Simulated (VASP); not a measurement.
# Cd4TeO3 (P1) in VASP: relaxation of cell and atoms with PBE

Aim: the relaxation of cell and atoms of Cd4TeO3 with PBE.

All numbers are computed with VASP 6.6.1; they aren't measurements. Logs are shortened: lines on timing, memory, paths and dates and some standing lists are left out, and cuts for length are marked.

### 1 Starting point

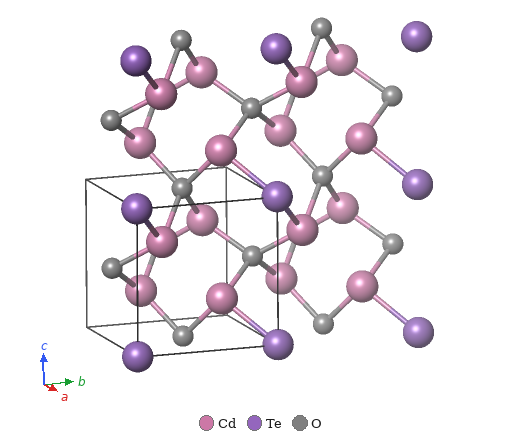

The structure, seen slightly off an axis (cadmium pink, tellurium purple, oxygen grey).

The cell was built by a generator and needn't be a form met in nature.

### 2 Relaxation of cell and atoms, PBE

Input file INCAR:

```
SYSTEM = Cd4TeO3
ALGO = Fast ; EDIFF = 1E-5
EDIFFG = -0.03 ; ENCUT = 520
GGA = PE ; IBRION = 2
ISIF = 3 ; ISMEAR = 0
ISYM = 0 ; KPAR = 2
LASPH = .TRUE. ; LCHARG = .FALSE.
LREAL = Auto ; LWAVE = .FALSE.
NELM = 80 ; NSW = 110
PREC = Normal ; SIGMA = 0.15
```

Input file KPOINTS:

```
k-points
0
G
  4 4 4
  0 0 0
```

Input file POSCAR:

```
Cd4TeO3
1.0
    5.4845573700     -0.0151476100     -0.0488036900
   -0.0151476100      5.5363401200      0.0177937500
   -0.0488036900      0.0177937500      5.5772134300
Cd Te O
4 1 3
Direct
    0.7148577300      0.7046715000      0.2806182900
    0.2935595400      0.7214987100      0.7240168100
    0.2868708400      0.2840702300      0.2814248800
    0.7049806200      0.2846637600      0.6951238900
    0.9891500100      0.0031336500      0.0003814600
    0.5084931500      0.9987315300      0.5017693600
    0.0078826800      0.5027598400      0.5135770700
    0.4964693900      0.5049227700      0.9988635000
```

Potentials or basis: VASP PAW PBE potentials, release 64 (Cd, Te, O).

Launch:

```
$ cat potpaw_PBE.64/Cd/POTCAR potpaw_PBE.64/Te/POTCAR potpaw_PBE.64/O/POTCAR > POTCAR
$ mpirun -np 2 vasp_std > vasp.out
```

OUTCAR:

```text
SYSTEM = Cd4TeO3
   EDIFF = 1E-5
   EDIFFG = -0.03
   ENCUT = 520
   GGA = PE
   IBRION = 2
   ISIF = 3
   ISMEAR = 0
   ISYM = 0
   LASPH = .TRUE.
   LREAL = Auto
   NELM = 80
   NSW = 110
   PREC = Normal

 ion  position               nearest neighbor table
   1  0.715  0.705  0.281-   8 2.25   7 2.33   6 2.36   5 2.73   4 3.27   3 3.30   2 3.42
   2  0.294  0.721  0.724-   8 2.23   7 2.29   6 2.30   5 2.78   4 3.32   1 3.42   3 3.47
   3  0.287  0.284  0.281-   8 2.31   6 2.33   7 2.37   5 2.73   4 3.22   1 3.30   2 3.47
   4  0.705  0.285  0.695-   6 2.19   7 2.29   8 2.40   5 2.77   3 3.22   1 3.27   2 3.32
   5  0.989  0.003  0.000-   3 2.73   1 2.73   4 2.77   2 2.78
   6  0.508  0.999  0.502-   4 2.19   2 2.30   3 2.33   1 2.36
   7  0.008  0.503  0.514-   2 2.29   4 2.29   1 2.33   3 2.37
   8  0.496  0.505  0.999-   2 2.23   1 2.25   3 2.31   4 2.40

IMPORTANT INFORMATION: All symmetrisations will be switched off!
NOSYMM: (Re-)initialisation of all symmetry stuff for point group C_1.

----------------------------------------------------------------------------------------

                                     Primitive cell

  volume of cell :     169.3324

  direct lattice vectors                    reciprocal lattice vectors
     5.484557370 -0.015147610 -0.048803690     0.182345668  0.000493781  0.001594050
    -0.015147610  5.536340120  0.017793750     0.000493781  0.180627930 -0.000571961
    -0.048803690  0.017793750  5.577213430     0.001594050 -0.000571961  0.179316783

  length of vectors
     5.484795420  5.536389436  5.577455339     0.182353304  0.180629511  0.179324781

  position of ions in fractional coordinates (direct lattice)
     0.714857730  0.704671500  0.280618290
     0.293559540  0.721498710  0.724016810
     0.286870840  0.284070230  0.281424880
     0.704980620  0.284663760  0.695123890
     0.989150010  0.003133650  0.000381460
     0.508493150  0.998731530  0.501769360
     0.007882680  0.502759840  0.513577070
     0.496469390  0.504922770  0.998863500

  ion indices of the primitive-cell ions
   primitive index   ion index
                 1           1
                 2           2
                 3           3
                 4           4
                 5           5
                 6           6
                 7           7
                 8           8

----------------------------------------------------------------------------------------

 KPOINTS: k-points

Automatic generation of k-mesh.
 Grid dimensions read from file:
 generate k-points for:    4    4    4

 Generating k-lattice:

  Cartesian coordinates                     Fractional coordinates (reciprocal lattice)
     0.045586417  0.000123445  0.000398512     0.250000000  0.000000000  0.000000000
     0.000123445  0.045156983 -0.000142990     0.000000000  0.250000000  0.000000000
     0.000398512 -0.000142990  0.044829196    -0.000000000  0.000000000  0.250000000

  Length of vectors
     0.045588326  0.045157378  0.044831195

  Shift w.r.t. Gamma in fractional coordinates (k-lattice)
     0.000000000  0.000000000  0.000000000

 Subroutine IBZKPT returns following result:
 ===========================================

 Found     36 irreducible k-points:

 Following reciprocal coordinates:
            Coordinates               Weight
  0.000000  0.000000  0.000000      1.000000
  0.250000  0.000000  0.000000      2.000000
  0.500000  0.000000  0.000000      1.000000
  0.000000  0.250000  0.000000      2.000000
  0.250000  0.250000 -0.000000      2.000000
  0.500000  0.250000  0.000000      2.000000
[... 16 lines left out ...]
  0.000000 -0.250000  0.250000      2.000000
  0.250000 -0.250000  0.250000      2.000000
 [... further k-points ...]
   k-points           NKPTS =     36   k-points in BZ     NKDIM =     36   number of bands    NBANDS=     43
   number of dos      NEDOS =    301   number of ions     NIONS =      8
   total plane-waves  NPLWV =  32768
   dimension x,y,z NGX =    32 NGY =   32 NGZ =   32
   dimension x,y,z NGXF=    64 NGYF=   64 NGZF=   64
   ions per type =               4   1   3
   NGX,Y,Z   is equivalent  to a cutoff of   9.70,  9.61,  9.54 a.u.
   NGXF,Y,Z  is equivalent  to a cutoff of  19.40, 19.22, 19.08 a.u.
 SYSTEM =  Cd4TeO3
   PREC   = normal    normal or accurate (medium, high low for compatibility)
   ISTART =      0    job   : 0-new  1-cont  2-samecut
   ICHARG =      2    charge: 1-file 2-atom 10-const
   ISPIN  =      1    spin polarized calculation?
   LNONCOLLINEAR =      F non collinear calculations
   LSORBIT =      F    spin-orbit coupling
   LASPH  =      T    aspherical Exc in radial PAW
   ENCUT  =  520.0 eV  38.22 Ry    6.18 a.u.  10.20 10.29 10.37*2*pi/ulx,y,z
   NELM   =     80;   NELMIN=  2; NELMDL= -5     # of ELM steps
   EDIFF  = 0.1E-04   stopping-criterion for ELM
   LREAL  =      T    real-space projection
   EDIFFG = -.3E-01   stopping-criterion for IOM
   NSW    =    110    number of steps for IOM
   IBRION =      2    ionic relax: 0-MD 1-quasi-New 2-CG
   NFREE  =      1    steps in history (QN), initial steepest desc. (CG)
   ISIF   =      3    stress and relaxation
   ISYM   =      0    0-nonsym 1-usesym 2-fastsym
   POTIM  = 0.5000    time-step for ionic-motion
   TEBEG  =    0.0;   TEEND  =   0.0 temperature during run
   PSTRESS=    0.0 pullay stress
   NELECT =      72.0000    total number of electrons
   NUPDOWN=      -1.0000    fix difference up-down
   EMIN   =  10.00;   EMAX   =-10.00  energy-range for DOS
   EFERMI =   0.00;   METHOD = LEGACY
   ISMEAR =     0;   SIGMA  =   0.15  broadening in eV -4-tet -1-fermi 0-gaus
   EFERMI_NEDOS =   21; number of points for ismear=-14 and -15
   IALGO  =     68    algorithm
   IMIX   =      4    mixing-type and parameters
     AMIX     =   0.40;   BMIX     =  1.00
     AMIX_MAG =   1.60;   BMIX_MAG =  1.00
  volume/ion in A,a.u.               =      21.17       142.84
  Fermi-wavevector in a.u.,A,eV,Ry     =   1.231040  2.326329 20.619090  1.515460
  Thomas-Fermi vector in A             =   2.365865
   LORBIT       =      0    0 simple, 1 ext, 2 COOP (PROOUT), +10 PAW based schemes
   GGA     = PE    functional components
   LHFCALC =     F    Hartree Fock is set to
   AEXX    =    0.0000 exact exchange contribution
   IVDW    =     0    specifies the selected vdW correction
   LEPSILON=     F    determine dielectric tensor
   LRPA    =     F    only Hartree local field effects (RPA)
 conjugate gradient relaxation of ions
 non-spin polarized calculation
 RMM-DIIS sequential band-by-band and
 Gauss-broadening in eV      SIGMA  =   0.15
  energy-cutoff  :      520.00
  volume of cell :      169.33
 maximum number of plane-waves:      4596
   NGX = 21   NGY = 21   NGZ = 21

--------------------------------------- Ionic step        1  -------------------------------------------

 number of electron      72.0000061 magnetization

 Free energy of the ion-electron system (eV)
  ---------------------------------------------------
  entropy T*S    EENTRO =        -0.00607393
  ext. energy  EPLUGINS =         0.00000000
  ---------------------------------------------------
  free energy    TOTEN  =       -26.65108877 eV

  energy without entropy =      -26.64501484  energy(sigma->0) =      -26.64805180

------------------------ aborting loop because EDIFF is reached ----------------------------------------

  FORCE on cell =-STRESS in cart. coord.  units (eV):
  Direction    XX          YY          ZZ          XY          YZ          ZX
  --------------------------------------------------------------------------------------
  -------------------------------------------------------------------------------------
  Total       -1.1936552     -1.0097313     -1.3208438      1.0235541     -0.3355908      1.2500502
  in kB      -11.2940408     -9.5538029    -12.4974648      9.6845908     -3.1752687     11.8276352
  external PRESSURE =     -11.1151028 kB  Pullay stress =       0.0000000 kB
[... 107 lines left out ...]
  FREE ENERGIE OF THE ION-ELECTRON SYSTEM (eV)
  ---------------------------------------------------
  free  energy   TOTEN  =       -26.7379660558 eV

  energy  without entropy=      -26.7322448490  energy(sigma->0) =      -26.73510545

[... ionic steps 4 to 13 ...]

--------------------------------------- Ionic step       14  -------------------------------------------

 number of electron      72.0000047 magnetization

------------------------ aborting loop because EDIFF is reached ----------------------------------------

  FORCE on cell =-STRESS in cart. coord.  units (eV):
  Direction    XX          YY          ZZ          XY          YZ          ZX
  --------------------------------------------------------------------------------------
  -------------------------------------------------------------------------------------
  Total       -0.0478863     -0.0536436     -0.0533972     -0.0113524      0.0967806      0.1443342
  in kB       -0.4613531     -0.5168210     -0.5144474     -0.1093731      0.9324177      1.3905655
  external PRESSURE =      -0.4975405 kB  Pullay stress =       0.0000000 kB
[... 69 lines left out ...]
  energy  without entropy=      -26.7565346100  energy(sigma->0) =      -26.75942050

--------------------------------------- Ionic step       16  -------------------------------------------

 number of electron      72.0000042 magnetization

 Free energy of the ion-electron system (eV)
  ---------------------------------------------------
  entropy T*S    EENTRO =        -0.00575835
  ext. energy  EPLUGINS =         0.00000000
  ---------------------------------------------------
  free energy    TOTEN  =       -26.76300631 eV

  energy without entropy =      -26.75724796  energy(sigma->0) =      -26.76012714

 E-fermi :   1.2728     XC(G=0):  -9.5923

 val. band max:        1.2058248763   @ k =   0.0000   0.0000   0.0000
 cond. band min:       1.6993659298   @ k =   0.0000   0.2500   0.0000
 fundamental gap:      0.4935410534
 Fermi energy:         1.2728049925

 k-point     1 :       0.0000    0.0000    0.0000
  band No.  band energies     occupation
      1     -15.4639      2.00000
      2     -15.2793      2.00000
      3     -15.2742      2.00000
      4      -9.3517      2.00000
      5      -6.4113      2.00000
      6      -6.4026      2.00000
[... 1093 lines left out ...]
     42       6.9455      0.00000
     43       7.0132      0.00000

 [... further k-points ...]

------------------------ aborting loop because EDIFF is reached ----------------------------------------

  FORCE on cell =-STRESS in cart. coord.  units (eV):
  Direction    XX          YY          ZZ          XY          YZ          ZX
  --------------------------------------------------------------------------------------
  -------------------------------------------------------------------------------------
  Total        0.0577063      0.0293031      0.0393539      0.0263678      0.0322759      0.0198028
  in kB        0.5566939      0.2826875      0.3796485      0.2543705      0.3113663      0.1910381
  external PRESSURE =       0.4063433 kB  Pullay stress =       0.0000000 kB
[... 23 lines left out ...]
  FREE ENERGIE OF THE ION-ELECTRON SYSTEM (eV)
  ---------------------------------------------------
  free  energy   TOTEN  =       -26.7630063149 eV

  energy  without entropy=      -26.7572479622  energy(sigma->0) =      -26.76012714

 reached required accuracy - stopping structural energy minimisation
```

Wall time 2.9 min (2 MPI ranks of Intel Xeon 6975P-C (Granite Rapids), shared host); peak memory 0.28 GiB.

What came out:

- Free energy: -26.7630 eV
- Relaxed volume: 20.76 Å³/atom
- Relaxed cell: a = 5.493 Å, b = 5.499 Å, c = 5.499 Å, α = 90.62°, β = 89.74°, γ = 90.04°
- Space group after relaxing: P1 (No. 1)
- Energy gained by relaxing: 14.0 meV/atom
- Ionic steps: 16
- Pressure after relaxing: 0.0 GPa
- Largest force after relaxing: 0.029 eV/Å
- Band gap on the k mesh: none (metal or under the smearing width)

Forces in eV/Å, atoms in the order of the input:
```
Cd   0.006  0.014 -0.012
Cd  -0.021  0.008 -0.011
Cd  -0.012  0.001  0.010
Cd  -0.015  0.002 -0.006
Te   0.017 -0.022  0.007
O    0.003  0.001  0.014
O    0.007 -0.005 -0.012
O    0.015  0.001  0.010
```

The path:
```tsv
step	energy change (eV)	largest force (eV/Å)	pressure (GPa)	volume (Å³)
1	0.0000	0.7324	-1.11	169.33
2	-0.0816	0.3341	0.16	165.74
3	-0.0869	0.2236	0.64	164.63
4	-0.1009	0.1260	0.04	166.15
5	-0.1026	0.1009	-0.36	166.99
6	-0.1063	0.0949	0.00	166.28
7	-0.1065	0.1040	0.05	166.10
8	-0.1085	0.0582	0.04	166.13
9	-0.1095	0.0523	0.03	166.15
10	-0.1093	0.1393	-0.01	166.20
11	-0.1098	0.0765	0.01	166.17
12	-0.1111	0.0409	-0.03	166.24
13	-0.1112	0.0460	-0.04	166.26
14	-0.1112	0.0689	-0.05	166.30
15	-0.1112	0.0548	-0.04	166.27
16	-0.1119	0.0290	0.04	166.08
```

Final structure:
```yaml
crystal:
  lattice:
    - [5.49291, -0.00196, 0.01177]
    - [-0.00153, 5.49846, -0.02924]
    - [0.01325, -0.02982, 5.49906]
  atoms:
    - { symbol: Cd, position: [0.71813, 0.71037, 0.28538] }
    - { symbol: Cd, position: [0.28668, 0.71920, 0.71923] }
    - { symbol: Cd, position: [0.28763, 0.28327, 0.28331] }
    - { symbol: Cd, position: [0.71577, 0.28616, 0.71030] }
    - { symbol: Te, position: [0.99289, 0.00414, 0.00049] }
    - { symbol: O, position: [0.49964, 0.99931, 0.49785] }
    - { symbol: O, position: [0.00250, 0.50164, 0.50086] }
    - { symbol: O, position: [0.49903, 0.50035, 0.99837] }
```

Levels at points of the mesh, in eV from the Fermi level:
```tsv
k point	band 33	band 34	band 35	band 36	band 37	band 38	band 39	band 40
(0.00, 0.00, 0.00)	-1.74	-1.07	-0.09	-0.08	-0.07	3.77	3.79	4.00
(0.50, 0.00, 0.00)	-1.45	-1.41	-0.50	-0.46	1.29	2.65	5.02	5.08
(0.00, 0.50, 0.00)	-1.43	-1.41	-0.49	-0.47	1.29	2.65	4.99	5.10
(0.50, 0.50, 0.00)	-1.42	-1.09	-0.54	-0.53	2.02	3.97	3.98	4.56
(0.00, 0.00, 0.50)	-1.42	-1.42	-0.48	-0.48	1.29	2.64	4.98	5.10
(0.50, 0.00, 0.50)	-1.42	-1.09	-0.54	-0.53	2.02	3.95	3.99	4.56
(0.00, 0.50, 0.50)	-1.42	-1.09	-0.55	-0.52	2.02	3.93	4.01	4.55
(0.50, 0.50, 0.50)	-1.08	-0.25	-0.23	-0.21	2.09	2.17	2.22	3.32
```

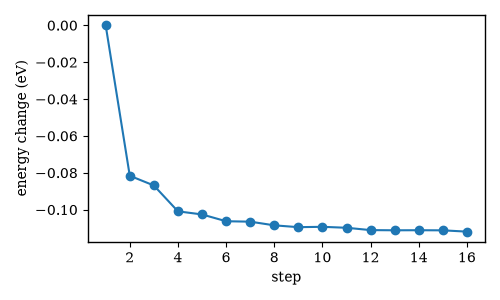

Energy along the run.

Spin-orbit coupling is left out, which matters for the levels of Te. Zero-point motion and thermal expansion aren't in these numbers.

The «fundamental gap» in VASP's log is the distance between the sampled levels on either side of the Fermi energy, which even a metal has on a finite mesh.

Refining the calculation:

There is a warning in the output of the VASP run above:

```
You have a (more or less) 'small supercell' and for smaller cells
it is recommended to use the reciprocal-space projection scheme!
The real-space optimization is not efficient for small cells and it
is also less accurate ...
Therefore, set LREAL=.FALSE. in the INCAR file.
```

LREAL = Auto evaluates the projectors on a real-space grid. That approximation is meant to save time in large cells, and LREAL = .FALSE. avoids its error.

So the calculation was run again with this line in the INCAR, all else as before:

```
LREAL = .FALSE.
```

The warning no longer appears.

|  | first run | second run |
| --- | --- | --- |
| energy per atom, σ → 0 (eV) | -3.3450 | -3.3450 |
| relaxed volume per atom (Å³) | 20.76 | 20.78 |
| relaxed length of the first cell vector (Å) | 5.493 | 5.501 |
| relaxed length of the second cell vector (Å) | 5.499 | 5.499 |
| relaxed length of the third cell vector (Å) | 5.499 | 5.497 |

Here the values hardly move, which could only be known by checking.

Both runs used VASP 6.6.1, the later one in a build with local bug fixes that don't change this comparison. The second took 9.5 min on one core of an Intel Xeon 6975P-C, on a shared host.
